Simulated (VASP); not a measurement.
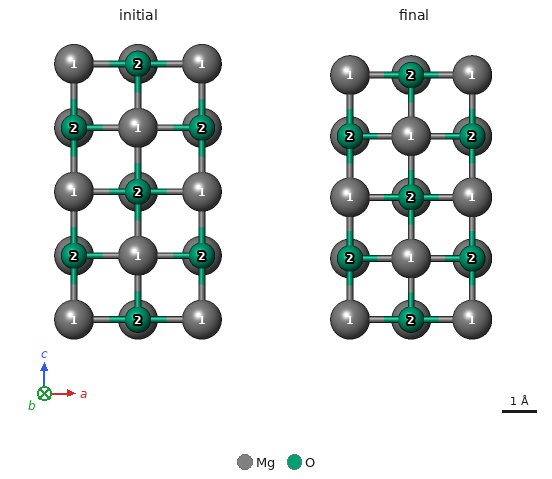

The structure of crystalline MgO (set up in Fm-3m) before (left) and after (right) a relaxation, at one scale.

The picture is a ball-and-stick view of the conventional cell (4 times the calculation's cell), repeated 1 × 1 × 2 with one cell outlined, seen along the b axis. Lengths and directions refer to the drawn axes.

The run lets cell and atoms move.

Computed with VASP 6.6.1, Kohn-Sham DFT of a periodic cell, PBE, VASP PAW PBE potentials, recommended.

Input
```
SYSTEM = MgO
PREC = Accurate
ENCUT = 200
EDIFF = 1E-7
ISMEAR = 0
SIGMA = 0.02
LREAL = .FALSE.
LASPH = .TRUE.
NELM = 80
ALGO = Fast
ISIF = 3
LWAVE = .FALSE.
LCHARG = .FALSE.
GGA = PE
IBRION = 2
NSW = 80
EDIFFG = -0.002
PSTRESS = 6.1
```

Launched with:
```bash
cat potpaw_PBE.64/Mg/POTCAR potpaw_PBE.64/O/POTCAR > POTCAR
mpirun -np 1 vasp_std > vasp.out
```

What changed between the two?

Answer. The atoms keep their places relative to the cell (all moves are under 0.005 Å). Cell: a = b = c 3.765 → 3.600 Å (−4.4 %). Volume −12.6 %. Among the contacts that change: Mg1–Mg1 2.662 → 2.545 Å, Mg1–O2 1.883 → 1.800 Å. The space group stays Fm-3m (No. 225). Over 14 geometry steps the energy falls by 0.680 eV per cell of the calculation. All forces vanish by symmetry, so only the cell relaxes. The pressure goes from −119.14 to 0.61 GPa. At step 1 the optimiser overshot: the energy rose above the start, and the next steps came back. The volume changes by over a tenth within one run on a fixed set of plane waves, so the end point should be relaxed again from the new cell. It ran on 1 thread of AMD EPYC 7R43 64-Core Processor (Zen 3), with other jobs on the host.

Timing: the PBE cell relaxation behind this (2 atoms in its input) took 57 s of wall time on one MPI rank of AMD EPYC 7R43 (Zen 3). The machine was shared with other jobs, which can slow a run.

Checking the settings:

A setting needs another look in the VASP run above. ENCUT = 200 eV lies below the default cutoff (ENMAX) of the O potential. An incomplete basis shows most in the stress, where it acts as a false pressure (Pulay stress), and so also in a relaxed cell. The usual choice for stresses is about 1.3 times the largest ENMAX.

So the calculation was run again with this line in the INCAR, all else as before:

```
ENCUT = 520
```

|  | first run | second run |
| --- | --- | --- |
| relaxed volume per atom (Å³) | 5.83 | 9.34 |
| relaxed length of the first cell vector (Å) | 2.545 | 2.978 |
| gap on the k mesh (eV) | 8.45 | 4.74 |

With the change the relaxed volume per atom grows by 3.51 Å³ (60 %) and the gap falls by 3.71 eV. As far as this setting goes, the second run's values are the better ones. But the second run ends far from its input cell, whose plane waves it kept, so it should be relaxed again from there. The other settings and the input cell are as before, and weren't tested. The table's cell vectors are those of the input file, which needn't be the axes named or drawn above.

Both runs used VASP 6.6.1, the later one in a build with local bug fixes that don't change this comparison. The second took 28 s on one core of an Intel Xeon 6975P-C, on a shared host.
